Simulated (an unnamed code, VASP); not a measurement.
# CdS (Hawleyite): VASP beside the unnamed code

Aim: how closely do two programs agree when they are given the same cell, functional and k mesh?

Main program and level: unnamed code; plane waves, with VASP 6.6.1 beside it; single point at PBE, dielectric response at PBE and single point at r2SCAN.

## 1. Set-up

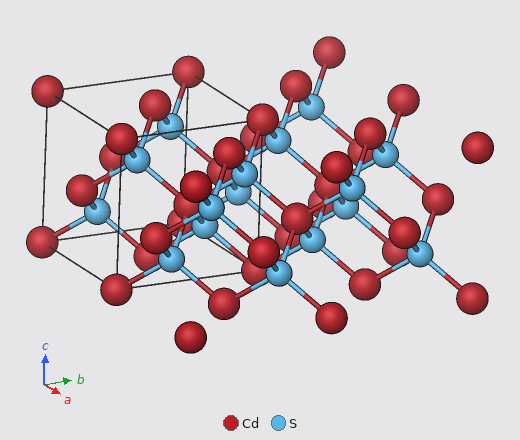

The starting structure, seen slightly off an axis (cadmium red, sulfur blue). 2×2×1 cells are drawn. This picture shows the conventional cell, with its axes. Bonds to atoms that aren't drawn are left out. Some periodic images of atoms are drawn too.

As a file:

```xyz
2
Lattice="0.0000 2.9165 2.9165 2.9165 0.0000 2.9165 2.9165 2.9165 0.0000" Properties=species:S:1:pos:R:3 pbc="T T T"
Cd    0.0000    0.0000    0.0000
S     4.3748    4.3748    4.3748
```

## 2. VASP: single point, PBE

A single point gives forces, pressure and levels at one fixed geometry, so differences don't come from the geometry; what else differs is listed under the comparison.

Lines of VASP's logs that name or quote its potential files are left out.

INCAR

```
SYSTEM = CdS
PREC = Accurate
ENCUT = 400
EDIFF = 1E-07
NELM = 100
ISMEAR = 0
SIGMA = 0.05
LREAL = .FALSE.
ALGO = Normal
GGA = PE
NBANDS = 32
LWAVE = .FALSE.
LCHARG = .FALSE.
KPAR = 4
LOPTICS = .TRUE.
NEDOS = 2000
CSHIFT = 0.1
```

POSCAR

```
CdS
1.0
    0.0000000000      2.9165000000      2.9165000000
    2.9165000000      0.0000000000      2.9165000000
    2.9165000000      2.9165000000      0.0000000000
Cd S
1 1
Direct
    0.0000000000      0.0000000000      0.0000000000
    0.7500000000      0.7500000000      0.7500000000
```

KPOINTS

```
Automatic mesh
0
Gamma
10 10 10
0 0 0
```

Potentials, in the order of the species: Cd and S (PBE family, release 64).

The run is started by

```sh
> mpirun -np 4 vasp_std
```

Numbers of over 12 decimals in the logs are rounded to 6 here.

Output:

```text
[banner, memory and clock lines left out]
running    4 mpi-ranks, on    1 nodes
 distrk:  each k-point on    1 cores,    4 groups
 distr:  one band on    1 cores,    1 groups

 POSCAR found type information on POSCAR CdS
 POSCAR found :  2 types and       2 ions
 LDA part: xc-table for (Slater+PW92), standard interpolation
 POSCAR, INCAR and KPOINTS ok, starting setup
 FFT: planning ... GRIDC
 FFT: planning ... GRID_SOFT
 FFT: planning ... GRID
 WAVECAR not read
 entering main loop
       N       E                     dE             d eps       ncg     rms          rms(c)
DAV:   1     0.118655910075E+03    0.11866E+03   -0.67754E+03  3168   0.417E+02
DAV:   2    -0.134862781052E+01   -0.12000E+03   -0.10664E+03  3576   0.147E+02
DAV:   3    -0.664364697588E+01   -0.52950E+01   -0.52572E+01  3728   0.334E+01
[... 8 lines left out ...]
DAV:  12    -0.611828051224E+01   -0.46463E-07   -0.11258E-06  3536   0.406E-03    0.109E-02
DAV:  13    -0.611828147559E+01   -0.96335E-06   -0.10645E-06  3480   0.373E-03    0.493E-03
DAV:  14    -0.611828143772E+01    0.37870E-07   -0.14593E-08  3080   0.531E-04
   1 F= -.61182814E+01 E0= -.61182814E+01  d E =-.294530E-11
 optical routines
 imaginary and real dielectric function
 recalculating local potential from charge density
 direction            1
 direction            2
 direction            3
```

From OUTCAR (step 2):

```text
ion  position               nearest neighbor table
   1  0.000  0.000  0.000-   2 2.53   2 2.53   2 2.53   2 2.53
   2  0.750  0.750  0.750-   1 2.53   1 2.53   1 2.53   1 2.53

  LATTYP: Found a face centered cubic cell.
 ALAT       =     5.8330000000

 Subroutine GETGRP returns: Found 24 space group operations
 (whereof 24 operations were pure point group operations)

The static configuration has the point symmetry T_d .

 Found     47 irreducible k-points:

   k-points           NKPTS =     47   k-points in BZ     NKDIM =     47   number of bands    NBANDS=     32

   dimension x,y,z NGX =    28 NGY =   28 NGZ =   28
   dimension x,y,z NGXF=    56 NGYF=   56 NGZF=   56

   ENCUT  =  400.0 eV  29.40 Ry    5.42 a.u.   6.73  6.73  6.73*2*pi/ulx,y,z

   NELECT =      18.0000    total number of electrons

 k-points in reciprocal lattice and weights: Automatic mesh
   0.00000000  0.00000000  0.00000000       0.001
   0.10000000  0.00000000  0.00000000       0.008
   0.20000000  0.00000000  0.00000000       0.008
   0.30000000  0.00000000  0.00000000       0.008
   0.40000000  0.00000000  0.00000000       0.008
   0.50000000  0.00000000  0.00000000       0.004
   0.10000000  0.10000000  0.00000000       0.006
   0.20000000  0.10000000  0.00000000       0.024
   0.30000000  0.10000000  0.00000000       0.024
[...]
-0.30000000  0.40000000  0.20000000       0.024
  -0.30000000  0.50000000  0.20000000       0.012

 average (electrostatic) potential at core
       1 -39.2796       2 -89.1701

 E-fermi :   1.5227

 k-point     1 :       0.0000    0.0000    0.0000
  band No.  band energies     occupation
    ...
      5      -5.9309      2.00000
      6      -5.9309      2.00000
      7       1.3155      2.00000
      8       1.3155      2.00000
      9       1.3155      2.00000
     10       2.4628      0.00000
     11       7.8608      0.00000
     12       7.8608      0.00000
     13       7.8608      0.00000
     14      12.7533      0.00000
    ...

 k-point     2 :       0.1000    0.0000    0.0000
  band No.  band energies     occupation
    ...
      5      -5.9324      2.00000
      6      -5.9324      2.00000
      7       0.5709      2.00000
      8       1.2352      2.00000
      9       1.2352      2.00000
     10       3.0908      0.00000
     11       7.6717      0.00000
     12       7.9946      0.00000
     13       7.9946      0.00000
     14      12.3429      0.00000
    ...

 k-point     3 :       0.2000    0.0000    0.0000
  band No.  band energies     occupation
    ...
      5      -5.9311      2.00000
      6      -5.9311      2.00000
      7      -0.5917      2.00000
      8       1.0356      2.00000
      9       1.0356      2.00000
     10       3.8498      0.00000
     11       7.5157      0.00000
     12       8.2673      0.00000
     13       8.2673      0.00000
     14      11.9314      0.00000
    ...

  Total        0.8672038      0.8672038      0.8672038      0.0000000      0.0000000      0.0000000
  in kB       28.0037246     28.0037246     28.0037246      0.0000000      0.0000000      0.0000000
  external PRESSURE =      28.0037246 kB  Pullay stress =       0.0000000 kB

  energy-cutoff  :      400.00
  volume of cell :       49.62
      direct lattice vectors                 reciprocal lattice vectors
     0.000000000  2.916500000  2.916500000    -0.171438368  0.171438368  0.171438368
     2.916500000  0.000000000  2.916500000     0.171438368 -0.171438368  0.171438368
     2.916500000  2.916500000  0.000000000     0.171438368  0.171438368 -0.171438368

 POSITION                                       TOTAL-FORCE (eV/Angst)
 -----------------------------------------------------------------------------------
      0.00000      0.00000      0.00000        -0.000000     -0.000000      0.000000
      4.37475      4.37475      4.37475         0.000000      0.000000     -0.000000
 -----------------------------------------------------------------------------------
    total drift:                                0.000001      0.000001      0.000001

  FREE ENERGIE OF THE ION-ELECTRON SYSTEM (eV)
  ---------------------------------------------------
  free  energy   TOTEN  =        -6.1182814377 eV

  energy  without entropy=       -6.1182814377  energy(sigma->0) =       -6.11828144

 plasma frequency squared (from intraband transitions) (eV^2)
  --------------------------------------------------------------------------------------
       0.000       0.000      -0.000
       0.000       0.000       0.000
      -0.000       0.000       0.000

[... 3 further parts left out ...]
```

## 3. The unnamed code: single point, PBE

The unnamed code runs on its default PAW (the set named soft_2) files.

The same cell, functional, mesh and smearing now go to the unnamed code, which takes its cutoff from its data sets.

input.yaml

```yaml
crystal:
  lattice:
    - [0.0, 2.9165, 2.9165]
    - [2.9165, 0.0, 2.9165]
    - [2.9165, 2.9165, 0.0]
  atoms:
    - { symbol: Cd, position: [0.0, 0.0, 0.0] }
    - { symbol: S, position: [0.75, 0.75, 0.75] }
hamiltonian:
  xc: pbe
  pseudopotentials: { kind: paw }
kpoints:
  mp_grid: { grid: [10, 10, 10] }
scf:
  occupations: { method: gaussian, width: 0.05 }
  n_extra_bands: 4
output:
  forces: true
  stress: true
  eigenvalues: true
```

The run is started by

```sh
> dft run input.yaml --threads 2 --pin off --max-ram 4608MiB --backend cpu --events-out ev --progress --plain --runs-dir out
```

Output:

```text
scf.n_extra_bands = 4 over 13 filled bands (N_el = 26.0): the run solves 17 bands
Engine: dft, aarch64-unknown-linux-gnu
Pseudopotentials: kind: paw
Pseudopotential: Cd, paw, valence charge 20, recommended cutoff 420 eV (normal), Cd.paw
Pseudopotential: S, paw, valence charge 6, recommended cutoff 420 eV (normal), S.paw
[... 3 lines left out ...]
  exchange = pbe_x(kappa = kappa, mu = beta*pi^2/3)
  correlation = pbe_c(beta = beta)
Crystal: 2 atoms, lattice volume = 49.615 Å³
Basis set: ecut = 420 eV, 941 PW (Γ), exchange–correlation on 60×60×60 points (8 copies of the dense FFT grid, shifted against one another)
Bands: 17, of which v1, the nominal top of the filled ones, is band 13 counted from 1 (12 counted from 0)
Symmetry: 24 space group operations
Space group: F-43m (ITA 216), of the structure as read, at distance tolerance 3.7e-5 Å
k-points: 47 of 1000 (time reversal used)
Non-local potential: Cd, projectors of the file, l = 0: 3, l = 1: 2, l = 2: 2, l = 3: 1
Non-local potential: S, projectors of the file, l = 0: 2, l = 1: 2, l = 2: 2
PAW form: soft (Blöchl's): semilocal exchange-correlation on the pseudo side does not see the compensation charge
PAW one-centre angular grid: Cd, 590 points (default); XC on 64 Gauss nodes
PAW one-centre angular grid: S, 110 points (default); XC on 64 Gauss nodes
Initial density: superposition of atomic densities (neutral atoms: chi_scale 0, normalization atom), corrected by the library's trained network
Initial wavefunctions: pseudopotential atomic-orbital guess
Functional: x = pbe(κ = 0.804, μ = 0.219515), c = pbe(β = 0.066725)
SCF iter   1: F=—  HF=-9157.807406 eV  |F-HF|=—  |Δ(HF+E_count)|=         —  Δρ=5.94e-4  dr2=2.24e-4  ethr=1.77e-3  ⟨swp⟩=5.3  Hψ=3914  notcnv=0
preconditioner: auto → none  [insulator: Δε(μ)=1.140 eV  Ē_g=12.374 eV  σ=0.050 eV  W_gap=1.00  n_scr=14 (ndim 8)  ℏωp=22.4 eV  f_vac=0.128  D(μ)=0.00/eV (n_scr^D=0)  ε∞_Penn≈4.3]
SCF iter   2: F=—  HF=-9157.808023 eV  |F-HF|=—  |Δ(HF+E_count)|=   6.17e-4  Δρ=3.28e-4  dr2=3.13e-5  ethr=8.61e-7  ⟨swp⟩=2.4  Hψ=1818  notcnv=0
SCF iter   3: F=—  HF=-9157.808059 eV  |F-HF|=—  |Δ(HF+E_count)|=   3.64e-5  Δρ=1.16e-4  dr2=3.10e-6  ethr=1.20e-7  ⟨swp⟩=2.0  Hψ=1187  notcnv=0
SCF iter   4: F=—  HF=-9157.808079 eV  |F-HF|=—  |Δ(HF+E_count)|=   1.95e-5  Δρ=3.28e-5  dr2=2.48e-7  ethr=1.19e-8  ⟨swp⟩=2.0  Hψ=1222  notcnv=0
iter 5 did not close the SCF: its close was put off for the readings that it lacked (scf_convergence_deferred on its scf_iter line)
SCF iter   5: F=-9157.808081 eV  HF=-9157.808081 eV  |F-HF|=3.90e-8  |Δ(HF+E_count)|=   2.00e-6  Δρ=5.99e-6  dr2=2.50e-8  ethr=9.54e-10  ⟨swp⟩=2.0  Hψ=1222  notcnv=0
SCF iter   6: F=-9157.808081 eV  HF=-9157.808081 eV  |F-HF|=2.26e-9  |Δ(HF+E_count)|=   4.95e-8  Δρ=2.70e-6  dr2=2.56e-9  ethr=9.61e-11  ⟨swp⟩=2.0  Hψ=2820  notcnv=0
SCF 1 converged in 6 iterations: F = -9157.808081 eV  dr2 = 2.56e-9
  greatest PAW one-centre occupation: 1.000 electrons in one spin orbital (limit 2), on the Cd atom at site 0 (counted from 0), in its partial waves of l = 0
SCF converged after 6 iterations
Free energy (F): -9157.808081 eV
Harris-Foulkes:  -9157.808081 eV  (|F-HF|=2.26e-9)
Internal energy: -9157.808081 eV  (E = F + TS)
E sigma→0 (E₀):  -9157.808081 eV
Fermi energy:    7.483658 eV
--- Per-component energies (eV) ---
  E_band       = -506.652585
  E_kinetic    = 612.018250
  E_local      = -4012.142094  (includes V_loc(G=0)·N_el)
  E_nonlocal   = 62.143873
  E_hartree    = 1842.898799
  E_xc         = -273.989181
  E_vxc        = -309.242188  (∫ρ·V_xc dr)
  E_paw        = -4683.756445  (= ΣΔE_a)
  E_vpaw       = -545.226989  (= ΣTr[D̂ρ^β])
  E_aug_tail   = 0.000016  (compensation charges beyond the density's cutoff)
  E_ewald      = -2704.981299
  E_smearing   = -0.000000  (= −TS)
  E_closure    = -0.000000  (closes the sum)
  Σ components = -9157.808081   (vs F -9157.808081, Δ=0.00e0)
--- Forces (eV/Å), atoms counted from 1 ---
  atom   1  Cd    -0.00000000     0.00000000     0.00000000
  atom   2  S      0.00000000    -0.00000000     0.00000000
  max |Σ_I F_I| component: 1.30e-16 eV/Å
--- Stress (GPa, compression-positive) ---
        2.847994       0.000000      -0.000000
        0.000000       2.847994       0.000000
       -0.000000       0.000000       2.847994
  P = ⅓ Tr σ = 2.8480 GPa (28.480 kbar)
--- Band table (eV; the first three rows and the last of 47) ---
  k-point 0: bands = [... 9 lower, -0.3308, 6.9097, 6.9097, 6.9097, 8.0553, 13.4358, 13.4358, 13.4358]
  k-point 1: bands = [... 9 lower, -0.3316, 6.1684, 6.8297, 6.8297, 8.6805, 13.2455, 13.5684, 13.5684]
  k-point 2: bands = [... 9 lower, -0.3304, 5.0089, 6.6306, 6.6306, 9.4397, 13.0841, 13.8397, 13.8397]
  k-point 46: bands = [... 9 lower, 0.2826, 3.0087, 4.6819, 4.7544, 12.0147, 12.2031, 14.5455, 15.0770]
```

Elapsed: 1.8 s, on 2 threads of Arm Neoverse V2, shared host; peak memory 0.32 GiB.

Reading the cycles: dr2 is the Hartree energy of the density residual (eV), the measure of convergence; HF is the Harris–Foulkes estimate of the energy, which meets the free energy F at convergence.

The run ends at a pressure of 2.85 GPa.

## 4. Side by side

Known differences besides the PAW data sets themselves: the data sets hold 26 valence electrons in the unnamed code (default PAW (the set named soft_2) files) and 18 in VASP; the cutoff is 420 eV in the unnamed code and 400 eV in VASP; VASP leaves aspherical gradient terms in its spheres out (LASPH is not set), the unnamed code keeps them. Total energies have different zeros and are not compared.

Both answers:

```tsv
quantity	unnamed code	VASP	difference
pressure (GPa)	2.85	2.80	+0.05
gap on the k mesh (eV)	1.146	1.147	-0.002
```

The unnamed code's pressure holds a Pulay correction of 0.04 GPa; VASP's holds none.

## 5. What moves the difference

An all-electron run, which needs no data sets, serves as referee.

```tsv
run	difference in gap on the k mesh (eV)
as above	-0.0017
The unnamed code's all-electron LAPW method	-0.0016
```

The further unnamed-code run took 12 s on 2 threads of Arm Neoverse V2, shared host.

## 6. VASP: dielectric response, PBE

The response to a field tests empty states and converges slowly with the mesh.

INCAR

```
SYSTEM = CdS
PREC = Accurate
ENCUT = 400
EDIFF = 1E-08
NELM = 100
ISMEAR = 0
SIGMA = 0.01
LREAL = .FALSE.
ALGO = Normal
GGA = PE
NBANDS = 15
LWAVE = .FALSE.
LCHARG = .FALSE.
KPAR = 4
LEPSILON = .TRUE.
```

POSCAR is that of step 2.

KPOINTS is that of step 2.

The run is started by

```sh
> mpirun -np 4 vasp_std
```

Output:

```text
[... set-up lines as in an earlier step ...]
 entering main loop
       N       E                     dE             d eps       ncg     rms          rms(c)
DAV:   1     0.926250367477E+02    0.92625E+02   -0.79768E+03  1458   0.893E+02
DAV:   2    -0.317984059297E+01   -0.95805E+02   -0.91843E+02  1711   0.245E+02
DAV:   3    -0.664158848002E+01   -0.34617E+01   -0.34546E+01  1746   0.486E+01
DAV:   4    -0.666375160975E+01   -0.22163E-01   -0.22161E-01  1809   0.374E+00
[...]
DAV:  15    -0.611828148230E+01    0.15416E-07   -0.14443E-08  1616   0.909E-04    0.195E-03
DAV:  16    -0.611828144748E+01    0.34821E-07   -0.13980E-08  1476   0.856E-04    0.267E-04
DAV:  17    -0.611828144839E+01   -0.91131E-09   -0.20871E-09   880   0.405E-04
   1 F= -.61182814E+01 E0= -.61182814E+01  d E =-.102069E-33
 Linear response reoptimize wavefunctions to high precision
DAV:   1    -0.611828145239E+01   -0.39959E-08   -0.16778E-10  1020   0.123E-04
DAV:   2    -0.611828145239E+01   -0.63665E-11   -0.23308E-11   824   0.434E-05
 Linear response G [H, r] |phi>, progress :
  Direction:   1
[...]
RMM:  13    -0.776521846715E+00    0.30534E-06    0.27323E-07  4091   0.367E-05    0.118E-05
RMM:  14    -0.776521737359E+00    0.10936E-06    0.34162E-08  2397   0.353E-05    0.157E-06
 change of polarisation eV/A/(eV/A) component  2 :     0.257     1.441     0.104
 dielectric tensor                  component  2 :     0.936     6.257     0.381
 Linear response to external field, progress :
  Direction:   3
       N       E                     dE             d eps       ncg     rms          rms(c)
RMM:   1    -0.720299092624E+00   -0.72030E+00   -0.33421E+00 10452   0.316E+00
RMM:   2    -0.768279038039E+00   -0.47980E-01   -0.13241E-02  8427   0.604E-01    0.160E+00
RMM:   3    -0.735154447566E+00    0.33125E-01   -0.34549E-02  8288   0.899E-01    0.850E-01
RMM:   4    -0.754356902797E+00   -0.19202E-01   -0.23941E-02  8402   0.806E-01    0.229E-01
[...]
RMM:  12    -0.776519942936E+00    0.43934E-07    0.36495E-07  6998   0.134E-04    0.172E-05
RMM:  13    -0.776519636942E+00    0.30599E-06   -0.14734E-07  4108   0.367E-05    0.118E-05
RMM:  14    -0.776519525415E+00    0.11153E-06    0.21079E-08  2372   0.352E-05    0.156E-06
 change of polarisation eV/A/(eV/A) component  3 :     0.203     0.219     1.441
 dielectric tensor                  component  3 :     0.742     0.798     6.257
 Born effective charges drift removed
```

Parts of OUTCAR (step 6):

```text
  Total        0.8675206      0.8675206      0.8675206     -0.0000000     -0.0000000      0.0000000
  in kB       28.0139546     28.0139546     28.0139546     -0.0000000     -0.0000000      0.0000000
  external PRESSURE =      28.0139546 kB  Pullay stress =       0.0000000 kB

 POSITION                                       TOTAL-FORCE (eV/Angst)
 -----------------------------------------------------------------------------------
      0.00000      0.00000      0.00000        -0.000000     -0.000000     -0.000000
      4.37475      4.37475      4.37475         0.000000      0.000000      0.000000
 -----------------------------------------------------------------------------------
    total drift:                                0.000001      0.000001      0.000001

 MACROSCOPIC STATIC DIELECTRIC TENSOR (including local field effects in DFT)
 ------------------------------------------------------
           6.257293     0.000000     0.000000
           0.000000     6.257293     0.000000
           0.000000     0.000000     6.257293
 ------------------------------------------------------

[... 1 part as in an earlier step ...]

[... 1 further part left out ...]
```

## 7. The unnamed code: dielectric response, PBE

The same cell, functional and mesh now go to the unnamed code, which takes its cutoff from its data sets.

input.yaml, the sections that differ from step 3:

```yaml
scf:
  occupations: { method: fixed }
dielectric:
  method: response
# crystal, hamiltonian, kpoints: as in step 3
# output: removed
```

The run is started by

```sh
> dft run input.yaml --threads 2 --pin off --max-ram 4608MiB --backend cpu --events-out ev --progress --plain --runs-dir out
```

Output:

```text
[...]
Crystal: 2 atoms, lattice volume = 49.615 Å³
Basis set: ecut = 420 eV, 941 PW (Γ), exchange–correlation on 60×60×60 points (8 copies of the dense FFT grid, shifted against one another)
Bands: 17, of which v1, the nominal top of the filled ones, is band 13 counted from 1 (12 counted from 0)
Symmetry: 24 space group operations
k-points: 171 of 1000 (irreducible under 4 space group operations, time reversal used)
[...]
site 0:
         2.17453    0.00000    0.00000
        -0.00000    2.17453    0.00000
        -0.00000    0.00000    2.17453
    site 1:
        -2.17453   -0.00000   -0.00000
         0.00000   -2.17453   -0.00000
         0.00000   -0.00000   -2.17453
  Z* charge neutrality: 5.045e-4 e pre-enforcement
  solved inside a basis spanned on kpoints, on 10×10×10 k-points, its susceptibility summed on 14×14×14: ε∞ is read to err by 1.9e-2, Z* by 2.1e-2 e (field_mesh: kpoints solves on kpoints); Z* is corrected for what the basis lacks
[key lines of the parts left out:]
SCF converged after 7 iterations
Free energy (F): -9157.808081 eV
Fermi energy:    6.909673 eV
```

The job ended after 48 s (2 threads; peak memory 0.71 GiB; 93 s of CPU time).

## 8. Side by side

What differs besides the data sets and the points named for the pairs above, as far as they apply: VASP's response is taken on the typed mesh, the unnamed code refines its own for the field response alone. Total energies have different zeros and are not compared.

Compared:

```tsv
quantity	unnamed code	VASP	difference
ε∞ xx	6.15	6.26	-1.72 %
ε∞ yy	6.15	6.26	-1.72 %
ε∞ zz	6.15	6.26	-1.72 %
Born charge of Cd1 (mean of the diagonal) (e)	2.17	2.19	-0.01
Born charge of S2 (mean of the diagonal) (e)	-2.17	-2.19	+0.01
```

## Rerun: too coarse a k mesh for the dielectric tensor

The dielectric tensor of VASP's dielectric run in step 6 comes from a 10×10×10 mesh. It converges far more slowly with the k mesh than the energy does, because the transitions with the least energy weigh most and often lie in a small part of the zone. VASP doesn't warn of that, so only denser meshes can show it.

The rerun has a denser mesh.

KPOINTS:

```
Automatic mesh
0
Gamma
20 20 20
0 0 0
```

The runs side by side:

| run | k mesh | ε∞ xx | Born charge xx of the first Cd (e) | Born charge xx of the first S (e) |
| --- | --- | --- | --- | --- |
| first run | 10×10×10 | 6.257 | 2.187 | -2.187 |
| the same again | 10×10×10 | 6.257 | 2.187 | -2.187 |
| test | 15×15×15 | 6.136 | 2.181 | -2.181 |
| rerun | 20×20×20 | 6.123 | 2.181 | -2.181 |

The last two rows agree within 0.014 in ε∞ and 0.001 e, so these results are converged in this setting to about that. The first run was on 4 MPI ranks of Intel Xeon Platinum 8259CL at 2.50GHz (Skylake/Cascade Lake), shared host. The new runs used another build of VASP 6.6.1, on 4 MPI ranks of AMD EPYC (Zen 4) in a virtual machine, shared host.

ε∞ xx goes from 6.257 to 6.123 (-2.1 %). These values supersede the first ones. Other numbers and conclusions above still rest on the first settings, and may be off too.

Beside the unnamed code, whose run is unchanged and keeps its own mesh (differences are the unnamed code less VASP):

| quantity | unnamed code | VASP, first | VASP, rerun | difference, first | difference, rerun |
| --- | --- | --- | --- | --- | --- |
| ε∞ xx | 6.150 | 6.257 | 6.123 | -0.108 | +0.027 |
| mean Born charge of the first Cd (e) | 2.174 | 2.187 | 2.181 | -0.013 | -0.006 |
| mean Born charge of the first S (e) | -2.174 | -2.187 | -2.181 | +0.013 | +0.006 |

The rerun lies closer to the unnamed code in every row, so VASP's set-up was at least part of the first difference there.

[end of part 1 of 2]

[Lines on the potential files, build, host, timing and source positions are cut from VASP's logs without a mark.]

[Logs are printed without paths, hosts, clocks, repeated set-up lines and the standing remarks that a program may print on its own settings, such as how far it seeks lower states.]

[Hosts, paths, dates, database ids (printed as entryN), source tags and the programs' standing remarks are cut or masked in the printed files.]
